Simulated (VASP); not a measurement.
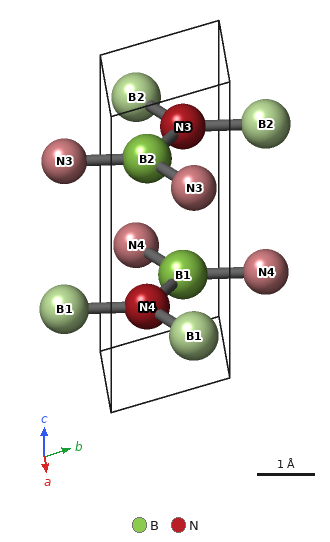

*The input geometry (ball-and-stick view of the cell of the calculation, seen at an oblique angle; neighbours outside the cell are drawn fainter; atoms are numbered from 1 in the order of the input).*

## Geometry relaxation, with input and output: BN (part 1 of 2)

- system: BN (P6₃/mmc, 4 atoms in the cell)
- method: Kohn-Sham DFT of a periodic cell, LDA, VASP PAW LDA potentials, recommended, no spin polarisation (VASP 6.6.1)

The structure derives from an entry of the Crystallography Open Database.

OSZICAR
```
N       E                     dE             d eps       ncg     rms          rms(c)
DAV:   1     0.320833202091E+02    0.32083E+02   -0.68105E+03   872   0.914E+02
DAV:   2    -0.391966227241E+02   -0.71280E+02   -0.65784E+02  1280   0.206E+02
DAV:   3    -0.416588143961E+02   -0.24622E+01   -0.24498E+01  1108   0.392E+01
DAV:   4    -0.416767904087E+02   -0.17976E-01   -0.17969E-01  1028   0.361E+00
DAV:   5    -0.416770234397E+02   -0.23303E-03   -0.23298E-03  1108   0.405E-01    0.105E+01
DAV:   6    -0.387723082978E+02    0.29047E+01   -0.75498E+00   936   0.218E+01    0.492E+00
DAV:   7    -0.384890056349E+02    0.28330E+00   -0.38793E-01  1056   0.490E+00    0.298E+00
DAV:   8    -0.383971283330E+02    0.91877E-01   -0.24497E-01  1012   0.375E+00    0.344E-01
DAV:   9    -0.383941170885E+02    0.30112E-02   -0.91329E-03  1016   0.809E-01    0.152E-01
DAV:  10    -0.383940496679E+02    0.67421E-04   -0.39637E-04  1068   0.184E-01    0.246E-02
DAV:  11    -0.383940534006E+02   -0.37327E-05   -0.51085E-05  1060   0.592E-02    0.168E-02
DAV:  12    -0.383940508969E+02    0.25037E-05   -0.11893E-05  1028   0.280E-02    0.148E-03
DAV:  13    -0.383940509522E+02   -0.55245E-07   -0.35229E-07  1020   0.481E-03
   1 F= -.38394051E+02 E0= -.38394051E+02  d E =-.383941E+02
       N       E                     dE             d eps       ncg     rms          rms(c)
DAV:   1    -0.388662314485E+02   -0.47218E+00   -0.16517E+01   872   0.359E+01    0.258E+00
DAV:   2    -0.386073586694E+02    0.25887E+00   -0.25855E-01  1040   0.418E+00    0.145E+00
DAV:   3    -0.384957809508E+02    0.11158E+00   -0.25944E-01  1056   0.388E+00    0.331E-01
DAV:   4    -0.384943848127E+02    0.13961E-02   -0.14728E-02  1012   0.103E+00    0.126E-01
DAV:   5    -0.384939216079E+02    0.46320E-03   -0.41132E-03  1000   0.515E-01    0.912E-02
DAV:   6    -0.384937586149E+02    0.16299E-03   -0.65102E-04  1020   0.217E-01    0.617E-03
DAV:   7    -0.384937599223E+02   -0.13074E-05   -0.11040E-05  1012   0.296E-02    0.528E-03
DAV:   8    -0.384937603098E+02   -0.38754E-06   -0.67010E-07  1068   0.704E-03    0.381E-03
DAV:   9    -0.384937599992E+02    0.31066E-06   -0.83197E-07  1008   0.733E-03    0.740E-04
DAV:  10    -0.384937599857E+02    0.13445E-07   -0.36027E-08   564   0.160E-03
   2 F= -.38493760E+02 E0= -.38493760E+02  d E =-.997090E-01
       N       E                     dE             d eps       ncg     rms          rms(c)
DAV:   1    -0.385083255147E+02   -0.14566E-01   -0.46696E-01   880   0.611E+00    0.436E-01
DAV:   2    -0.385012084970E+02    0.71170E-02   -0.78865E-03  1048   0.728E-01    0.244E-01
DAV:   3    -0.384981845320E+02    0.30240E-02   -0.61157E-03  1060   0.592E-01    0.488E-02
DAV:   4    -0.384981459263E+02    0.38606E-04   -0.18803E-04  1044   0.120E-01    0.140E-02
DAV:   5    -0.384981437071E+02    0.22192E-05   -0.40547E-05  1028   0.508E-02    0.113E-02
DAV:   6    -0.384981407017E+02    0.30054E-05   -0.87506E-06  1004   0.244E-02    0.162E-03
DAV:   7    -0.384981406526E+02    0.49161E-07   -0.42869E-07  1012   0.535E-03
   3 F= -.38498141E+02 E0= -.38498141E+02  d E =-.104090E+00
```

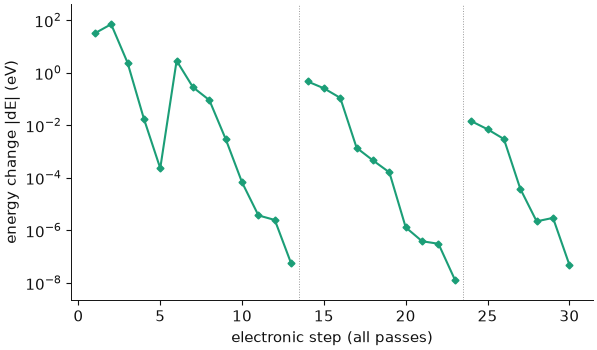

*Convergence of the self-consistent field: energy change |dE| against the electronic step. Each stretch between dotted lines is the SCF of one geometry step of a relaxation.*

The 3 ionic steps take 7 to 13 electronic steps each. The density is held fixed in the first few steps, and dE rises again when its update begins.

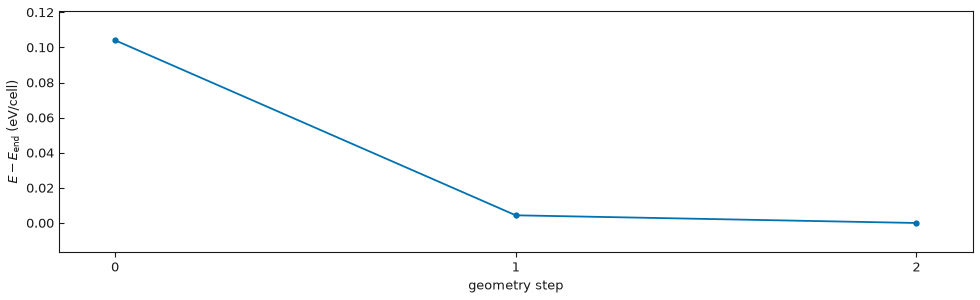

*Progress of the relaxation, step by step (steps are counted from 0).*

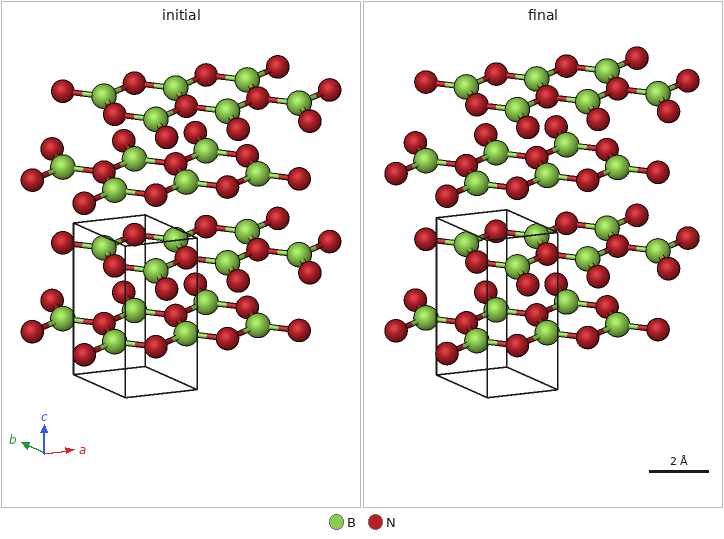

*Before (left) and after (right) the relaxation, at one scale (ball-and-stick view of the cell of the calculation, repeated 3 × 2 × 2, with bonded neighbours outside it, seen at an oblique angle).*

No atom moves by more than 0.005 Å relative to the cell. The drawn cell changes at constant volume: a = b 2.544 → 2.498 Å (−1.8 %), c 5.797 → 6.014 Å (+3.7 %). Among the contacts that change: B1–N4 1.469 → 1.442 Å. The space group stays P6_3/mmc (No. 194). The energy falls by 0.104 eV per cell of the calculation in 2 geometry steps. All forces vanish by symmetry, so only the cell relaxes. (Atoms are counted from 1 in the order of the input.)

Parts of OUTCAR
```
EDIFF = 1E-7
   EDIFFG = -0.002
   ENCUT = 350
   GGA = CA
   IBRION = 2
   ISIF = 4
   ISMEAR = 0
   LASPH = True
   LREAL = False
   NELM = 60
   NSW = 80
   PREC = Accurate

 ion  position               nearest neighbor table
   1  0.333  0.667  0.250-   4 1.47   4 1.47   4 1.47
   2  0.667  0.333  0.750-   3 1.47   3 1.47   3 1.47
   3  0.333  0.667  0.750-   2 1.47   2 1.47   2 1.47
   4  0.667  0.333  0.250-   1 1.47   1 1.47   1 1.47

  LATTYP: Found a hexagonal cell.
 ALAT       =     2.5442576528
 C/A-ratio  =     2.2782930368

  Lattice vectors:

 A1 = (   2.5442576528,   0.0000000000,   0.0000000000)
 A2 = (  -1.2721288264,   2.2033917564,   0.0000000000)
 A3 = (   0.0000000000,   0.0000000000,   5.7965644942)

Analysis of symmetry for initial positions (statically):
=====================================================================
 Subroutine PRICEL returns:
 Original cell was already a primitive cell.

 Routine SETGRP: Setting up the symmetry group for a
 hexagonal supercell.

 Subroutine GETGRP returns: Found 24 space group operations
 (whereof 12 operations were pure point group operations)
 out of a pool of 24 trial point group operations.

The static configuration has the point symmetry D_3d.
 The point group associated with its full space group is D_6h.

Analysis of symmetry for dynamics (positions and initial velocities):
=====================================================================
 Subroutine PRICEL returns:
 Original cell was already a primitive cell.

 Routine SETGRP: Setting up the symmetry group for a
 hexagonal supercell.

 Subroutine GETGRP returns: Found 24 space group operations
 (whereof 12 operations were pure point group operations)
 out of a pool of 24 trial point group operations.

The dynamic configuration has the point symmetry D_3d.
 The point group associated with its full space group is D_6h.

 Subroutine INISYM returns: Found 24 space group operations
 (whereof 12 operations are pure point group operations),
 and found     1 'primitive' translations

----------------------------------------------------------------------------------------

                                     Primitive cell

  volume of cell :      32.4955

  direct lattice vectors                    reciprocal lattice vectors
     2.544257653  0.000000000  0.000000000     0.393041954  0.226922879  0.000000000
    -1.272128826  2.203391756  0.000000000     0.000000000  0.453845757  0.000000000
     0.000000000  0.000000000  5.796564494     0.000000000  0.000000000  0.172515979

  length of vectors
     2.544257653  2.544257649  5.796564494     0.453845756  0.453845757  0.172515979

  position of ions in fractional coordinates (direct lattice)
     0.333333330  0.666666670  0.250000000
     0.666666670  0.333333330  0.750000000
     0.333333330  0.666666670  0.750000000
     0.666666670  0.333333330  0.250000000

  ion indices of the primitive-cell ions
   primitive index   ion index
                 1           1
                 2           2
                 3           3
                 4           4

----------------------------------------------------------------------------------------

 KPOINTS: k-points

Automatic generation of k-mesh.
 Grid dimensions read from file:
 generate k-points for:    9    9    4

 Generating k-lattice:

  Cartesian coordinates                     Fractional coordinates (reciprocal lattice)
     0.043671328  0.025213653  0.000000000     0.111111111  0.000000000  0.000000000
     0.000000000  0.050427306  0.000000000     0.000000000  0.111111111  0.000000000
     0.000000000  0.000000000  0.043128995     0.000000000  0.000000000  0.250000000

  Length of vectors
     0.050427306  0.050427306  0.043128995

  Shift w.r.t. Gamma in fractional coordinates (k-lattice)
     0.000000000  0.000000000  0.000000000

 Subroutine IBZKPT returns following result:
 ===========================================

 Found     36 irreducible k-points:

 Following reciprocal coordinates:
            Coordinates               Weight
  0.000000  0.000000  0.000000      1.000000
  0.111111  0.000000  0.000000      6.000000
  0.222222  0.000000  0.000000      6.000000
  0.333333  0.000000  0.000000      6.000000
  0.444444  0.000000  0.000000      6.000000
  0.111111  0.111111  0.000000      6.000000
  0.222222  0.111111  0.000000     12.000000
  0.333333  0.111111  0.000000     12.000000
  0.444444  0.111111  0.000000      6.000000
  0.222222  0.222222  0.000000      6.000000
  0.333333  0.222222  0.000000     12.000000
  0.333333  0.333333  0.000000      2.000000
  0.000000  0.000000  0.250000      2.000000
  0.111111  0.000000  0.250000     12.000000
  0.222222  0.000000  0.250000     12.000000
  0.333333  0.000000  0.250000     12.000000
  0.444444  0.000000  0.250000     12.000000
  0.111111  0.111111  0.250000     12.000000
  0.222222  0.111111  0.250000     24.000000
  0.333333  0.111111  0.250000     24.000000
  0.444444  0.111111  0.250000     12.000000
  0.222222  0.222222  0.250000     12.000000
  0.333333  0.222222  0.250000     24.000000
  0.333333  0.333333  0.250000      4.000000
 [... further k-points ...]
   k-points           NKPTS =     36   k-points in BZ     NKDIM =     36   number of bands    NBANDS=     12
   number of dos      NEDOS =    301   number of ions     NIONS =      4
   total plane-waves  NPLWV =   9216
   dimension x,y,z NGX =    16 NGY =   16 NGZ =   36
   dimension x,y,z NGXF=    32 NGYF=   32 NGZF=   72
   ions per type =               2   2
   NGX,Y,Z   is equivalent  to a cutoff of  10.45, 10.45, 10.32 a.u.
   NGXF,Y,Z  is equivalent  to a cutoff of  20.91, 20.91, 20.65 a.u.
 SYSTEM =  unknown system
   PREC   = accura    normal or accurate (medium, high low for compatibility)
   ISTART =      0    job   : 0-new  1-cont  2-samecut
   ICHARG =      2    charge: 1-file 2-atom 10-const
   ISPIN  =      1    spin polarized calculation?
   LNONCOLLINEAR =      F non collinear calculations
   LSORBIT =      F    spin-orbit coupling
   LASPH  =      T    aspherical Exc in radial PAW
   ENCUT  =  350.0 eV  25.72 Ry    5.07 a.u.   3.88  3.88  8.84*2*pi/ulx,y,z
   NELM   =     60;   NELMIN=  2; NELMDL= -5     # of ELM steps
   EDIFF  = 0.1E-06   stopping-criterion for ELM
   LREAL  =      F    real-space projection
   EDIFFG = -.2E-02   stopping-criterion for IOM
   NSW    =     80    number of steps for IOM
   IBRION =      2    ionic relax: 0-MD 1-quasi-New 2-CG
   NFREE  =      1    steps in history (QN), initial steepest desc. (CG)
   ISIF   =      4    stress and relaxation
   ISYM   =      2    0-nonsym 1-usesym 2-fastsym
   POTIM  = 0.5000    time-step for ionic-motion
   TEBEG  =    0.0;   TEEND  =   0.0 temperature during run
   PSTRESS=    0.0 pullay stress
   NELECT =      16.0000    total number of electrons
   NUPDOWN=      -1.0000    fix difference up-down
   EMIN   =  10.00;   EMAX   =-10.00  energy-range for DOS
   EFERMI =   0.00;   METHOD = LEGACY
   ISMEAR =     0;   SIGMA  =   0.02  broadening in eV -4-tet -1-fermi 0-gaus
   EFERMI_NEDOS =   21; number of points for ismear=-14 and -15
   IALGO  =     38    algorithm
   IMIX   =      4    mixing-type and parameters
     AMIX     =   0.40;   BMIX     =  1.00
     AMIX_MAG =   1.60;   BMIX_MAG =  1.00
  volume/ion in A,a.u.               =       8.12        54.82
  Fermi-wavevector in a.u.,A,eV,Ry     =   1.292728  2.442901 22.737301  1.671144
  Thomas-Fermi vector in A             =   2.424417
   LORBIT       =      0    0 simple, 1 ext, 2 COOP (PROOUT), +10 PAW based schemes
   GGA     = CA    functional components
   LHFCALC =     F    Hartree Fock is set to
   AEXX    =    0.0000 exact exchange contribution
   IVDW    =     0    specifies the selected vdW correction
   LEPSILON=     F    determine dielectric tensor
   LRPA    =     F    only Hartree local field effects (RPA)
 conjugate gradient relaxation of ions
 non-spin polarized calculation
 Gauss-broadening in eV      SIGMA  =   0.02
  energy-cutoff  :      350.00
  volume of cell :       32.50
 maximum number of plane-waves:       504
 NGX is ok and might be reduce to    16
   NGX =  7   NGY =  7   NGZ = 17

--------------------------------------- Ionic step        1  -------------------------------------------

 number of electron      16.0000005 magnetization

 Free energy of the ion-electron system (eV)
  ---------------------------------------------------
  ext. energy  EPLUGINS =         0.00000000
  ---------------------------------------------------
  free energy    TOTEN  =       -38.39405095 eV

  energy without entropy =      -38.39405095  energy(sigma->0) =      -38.39405095
```

Run time: the LDA cell relaxation behind this (4 atoms in its input) took 5.7 s on one MPI rank of Intel Xeon 6975P-C (Granite Rapids). Command: `mpirun -np 1 vasp_std > vasp.out`. The host was shared with other jobs.

A closer look at the VASP input:

There is a fault in the input of the VASP run above. ENCUT = 350 eV lies below the default cutoff (ENMAX) of the N potential. An incomplete basis shows most in the stress, where it acts as a false pressure (Pulay stress), and so also in a relaxed cell. The usual choice for stresses is about 1.3 times the largest ENMAX.

So the calculation was run again with this line in the INCAR, and nothing else changed:

```
ENCUT = 520
```

|  | first run | second run |
| --- | --- | --- |
| volume per atom, which ISIF = 4 holds fixed (Å³) | 8.12 | 8.12 |
| relaxed length of the first cell vector (Å) | 2.498 | 2.486 |
| relaxed length of the third cell vector (Å) | 6.014 | 6.071 |
| gap on the k mesh (eV) | 4.05 | 4.12 |

With the change the third cell vector grows by 0.057 Å (0.9 %) and the gap rises by 0.07 eV. As far as this setting goes, the second run's values are the better ones. But the second run ends far from its input cell, whose plane waves it kept, so it should be relaxed again from there. The other settings and the input cell are as before, and weren't tested. The table's cell vectors are those of the input file, which needn't be the axes named or drawn above.

Both runs used VASP 6.6.1, the later one in a build with local bug fixes that don't change this comparison. The second took 17 s on one core of an Intel Xeon Platinum 8259CL, on a shared host.
